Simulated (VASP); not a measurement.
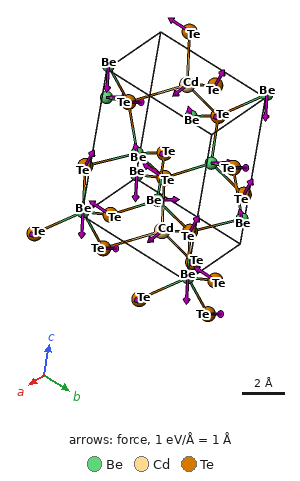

Starting geometry of a crystal of Be3CdTe4 (a generated structure, set up in P1) with the computed forces as purple arrows. Style: ball-and-stick. Shown: the cell of the calculation, reduced to other axes, slightly off an axis. Lengths and directions refer to the drawn axes.

The run lets cell and atoms move.

Theory: Kohn-Sham DFT of a periodic cell, PBE, VASP PAW PBE potentials, recommended in VASP.

Input file:
```
ALGO = Fast ; EDIFF = 1E-5
EDIFFG = -0.03 ; ENCUT = 520
GGA = PE ; IBRION = 2
ISIF = 3 ; ISMEAR = 0
ISYM = 0 ; KPAR = 2
LASPH = T ; LCHARG = F
LREAL = Auto ; LWAVE = F
NELM = 80 ; NSW = 110
PREC = Normal ; SIGMA = 0.05
```

Run as
```bash
cat potpaw_PBE.64/Be/POTCAR potpaw_PBE.64/Cd/POTCAR potpaw_PBE.64/Te/POTCAR > POTCAR
mpirun -np 2 vasp_std > vasp.out
```

Question: What follows when this structure is relaxed?

Answer: It isn't relaxed: the largest force vector, on a Be atom, is 1.57 eV/Å. The final displacements follow the starting forces only in part (cosine between the two patterns 0.80). After 15 geometry steps the energy has fallen by 86.1 meV per atom. The largest force component goes from 1.5 to 0.018 eV/Å. Pressure: 0.44 GPa at the start and 0.04 GPa at the end. A Be atom moves most relative to the cell: 0.22 Å along [3 2 −2]. By element the largest moves are Be 0.22 Å, Te 0.21 Å, Cd 0.08 Å. The volume changes by −1.3 %, with a 5.900 → 5.922 Å (+0.4 %), b 6.004 → 5.924 Å (−1.3 %), c 7.073 → 7.201 Å (+1.8 %), α 112.2° → 114.3°, β 113.1° → 114.3°, γ 92.3° → 90.0°. Among the contacts that change: Be–Te 2.790 → 2.499 Å, Be–Te 2.259 → 2.462 Å, Cd–Te 2.949 → 2.790 Å, Be–Te 2.616 → 2.459 Å. Bond angles that change, for instance: Be–Te–Be 129.0° → 114.6°, Te–Be–Te 95.8° → 106.4°, Te–Be–Te 104.0° → 114.3°. The space group stays P1 (No. 1).

The PBE cell relaxation behind this (8 atoms in its input) took 4.8 min on 2 MPI ranks of Intel Xeon 6975P-C (Granite Rapids). The host was shared with other jobs.

A closer look at the VASP input:

There is a warning in the output of the VASP run above:

```
You have a (more or less) 'small supercell' and for smaller cells
it is recommended to use the reciprocal-space projection scheme!
The real-space optimization is not efficient for small cells and it
is also less accurate ...
Therefore, set LREAL=.FALSE. in the INCAR file.
```

LREAL = Auto evaluates the projectors on a real-space grid. That approximation is meant to save time in large cells, and LREAL = .FALSE. avoids its error.

So the calculation was run again with this line in the INCAR, and nothing else changed:

```
LREAL = .FALSE.
```

The warning no longer appears.

|  | first run | second run |
| --- | --- | --- |
| relaxed length of the second cell vector (Å) | 7.201 | 7.201 |

Here the values hardly move, which could only be known by checking. The table's cell vectors are those of the input file, which needn't be the axes named or drawn above.

Both runs used VASP 6.6.1, the later one in a build with local bug fixes. The second took 11 min on one core of an Intel Xeon 6975P-C, on a shared host.
